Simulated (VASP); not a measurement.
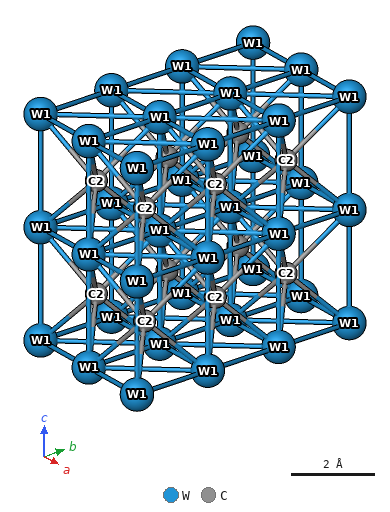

This is the input geometry for a relaxation of solid WC (set up in P-6m2). The picture is a ball-and-stick view of the cell of the calculation, repeated 2 × 3 × 2 with one cell outlined, seen slightly off an axis.

The run lets cell and atoms move.

All numbers below come from Kohn-Sham DFT of a periodic cell, PBE, VASP PAW PBE potentials, recommended in VASP 6.6.1.

Input file:
```
PREC = Accurate
ENCUT = 200
EDIFF = 1E-7
ISMEAR = 0
SIGMA = 0.1
LREAL = False
LASPH = True
NELM = 100
ALGO = Fast
ISIF = 3
LWAVE = False
LCHARG = False
GGA = PE
IBRION = 2
NSW = 80
EDIFFG = -0.002
```

Command:
```bash
cat potpaw_PBE.64/W_sv/POTCAR potpaw_PBE.64/C/POTCAR > POTCAR
mpirun -np 1 vasp_std > vasp.out
```

The structure:
```
CELL_PARAMETERS angstrom
2.90650 0.00000 0.00000
-1.45325 2.51710 0.00000
0.00000 0.00000 2.83660
ATOMIC_POSITIONS crystal
W 0.00000 0.00000 0.00000
C 0.66667 0.33333 0.50000
```

Q: What does the optimiser find from here?

A: The energy falls by 36.3 meV per atom in 9 geometry steps. All forces vanish by symmetry, so only the cell relaxes. The pressure goes from −23.28 to 0.01 GPa. The atoms keep their places relative to the cell (all moves are under 0.005 Å). The volume changes by −4.6 %, with a 2.906 → 2.856 Å (−1.7 %), b 2.907 → 2.856 Å (−1.7 %), c 2.837 → 2.802 Å (−1.2 %). Near-neighbour distances that change, for instance: W1–W1 2.906 → 2.856 Å, W1–W1 (another image) 2.837 → 2.802 Å, W1–C2 2.197 → 2.164 Å. The space group stays P-6m2 (No. 187). At step 1 the optimiser overshot: the energy rose above the start, and the next steps came back. It ran on 1 thread of Intel(R) Xeon(R) 6975P-C (Granite Rapids), on a shared host.

The end point in the same view:

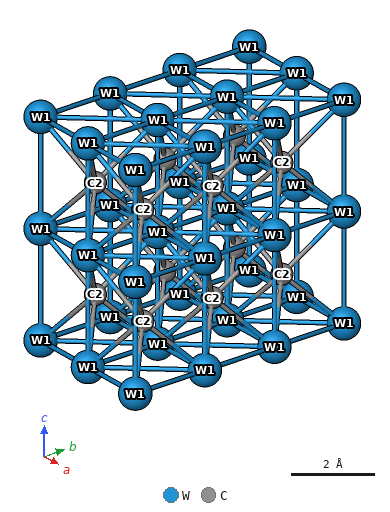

Time and hardware: the PBE cell relaxation behind this (2 atoms in its input) took 38 s of wall time on one MPI rank of Intel Xeon 6975P-C (Granite Rapids). The machine was shared with other jobs.

Checking the settings:

A setting needs another look in the VASP run above. ENCUT = 200 eV lies below the default cutoff (ENMAX) of the C potential. An incomplete basis shows most in the stress, where it acts as a false pressure (Pulay stress), and so also in a relaxed cell. The usual choice for stresses is about 1.3 times the largest ENMAX.

So the calculation was run again with this line in the INCAR, and nothing else changed:

```
ENCUT = 520
```

|  | first run | second run |
| --- | --- | --- |
| relaxed volume per atom (Å³) | 9.90 | 10.55 |
| relaxed length of the first cell vector (Å) | 2.856 | 2.924 |
| relaxed length of the third cell vector (Å) | 2.802 | 2.850 |

With the change the relaxed volume per atom grows by 0.65 Å³ (6.6 %). As far as this setting goes, the second run's values are the better ones. The other settings and the input cell are as before, and weren't tested.

Both runs used VASP 6.6.1, the later one in a build with local bug fixes that don't change this comparison. The second took 119 s on one core of an Intel Xeon 6975P-C, on a shared host.
